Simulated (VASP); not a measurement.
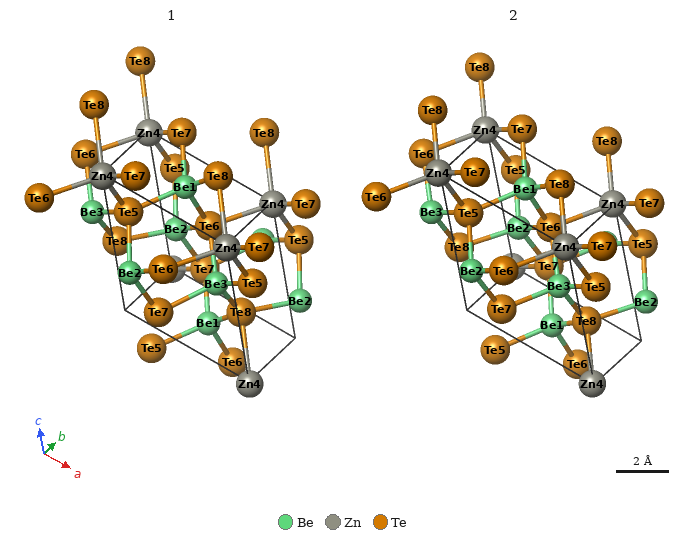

Two geometries of a crystal of Be$_{3}$ZnTe$_{4}$ (a generated structure, set up in P1), drawn at one scale. One is the start of a relaxation, the other its converged end. The picture is a ball-and-stick view of the cell of the calculation, reduced to other axes, seen slightly off an axis. Lengths and directions refer to the drawn axes.

Method: VASP, Kohn-Sham DFT of a periodic cell, PBE, VASP PAW PBE potentials, recommended. Set-up: plane-wave cutoff 520 eV; k-point mesh 4 × 4 × 4; occupations gaussian; smearing width 0.05 eV; no spin polarisation.

**Which one is relaxed?**

Structure 2 is the relaxed one. The run lets cell and atoms move. The largest move relative to the cell is that of Te8, 0.26 Å along [1 −2 −3]. Largest moves by element: Te 0.26 Å, Zn 0.15 Å, Be 0.11 Å. The volume changes by +1.1 %, with a 5.646 → 5.803 Å (+2.8 %), b 5.820 → 5.802 Å (−0.3 %), c 7.097 → 7.098 Å (0.0 %), β 112.5° → 114.2°, γ 90.7° → 90.0°. Near-neighbour distances that change, for instance: Zn4–Te8 2.966 → 2.642 Å, Zn4–Te5 2.384 → 2.643 Å, Be3–Te8 2.327 → 2.476 Å, Zn4–Te7 2.510 → 2.642 Å. Among the angles between lasting bonds that change: Te6–Be3–Te8 99.6° → 108.0°, Be1–Te8–Be3 120.6° → 112.7°, Be2–Te8–Zn4 98.0° → 105.9°. Within 0.06 Å the space group is P1 at the start and I-42m at the end; at a tighter tolerance it can be lower. After 17 geometry steps the energy has fallen by 99.8 meV per atom. Largest force component: 1.8 eV/Å at the start, 0.018 eV/Å at the end. The pressure goes from 1.90 to −0.04 GPa.

Run time: the PBE cell relaxation behind this (8 atoms in its input) took 4.4 min (wall time) on 2 MPI ranks of Intel Xeon 6975P-C (Granite Rapids). The command was `mpirun -np 2 vasp_std > vasp.out`. The host was shared with other jobs, which can slow a run.

Follow-up:

The output of the VASP run above holds a warning:

```
You have a (more or less) 'small supercell' and for smaller cells
it is recommended to use the reciprocal-space projection scheme!
The real-space optimization is not efficient for small cells and it
is also less accurate ...
Therefore, set LREAL=.FALSE. in the INCAR file.
```

LREAL = Auto evaluates the projectors on a real-space grid. That approximation is meant to save time in large cells, and LREAL = .FALSE. avoids its error.

The run was repeated with this line in the INCAR, all else as before:

```
LREAL = .FALSE.
```

The warning no longer appears.

|  | first run | second run |
| --- | --- | --- |
| relaxed length of the third cell vector (Å) | 7.098 | 7.093 |

Here the values hardly move, which could only be known by checking. The table's cell vectors are those of the input file, which needn't be the axes named or drawn above.

Both runs used VASP 6.6.1, the later one in a build with local bug fixes. The second took 9.5 min on one core of an Intel Xeon 6975P-C, on a shared host.
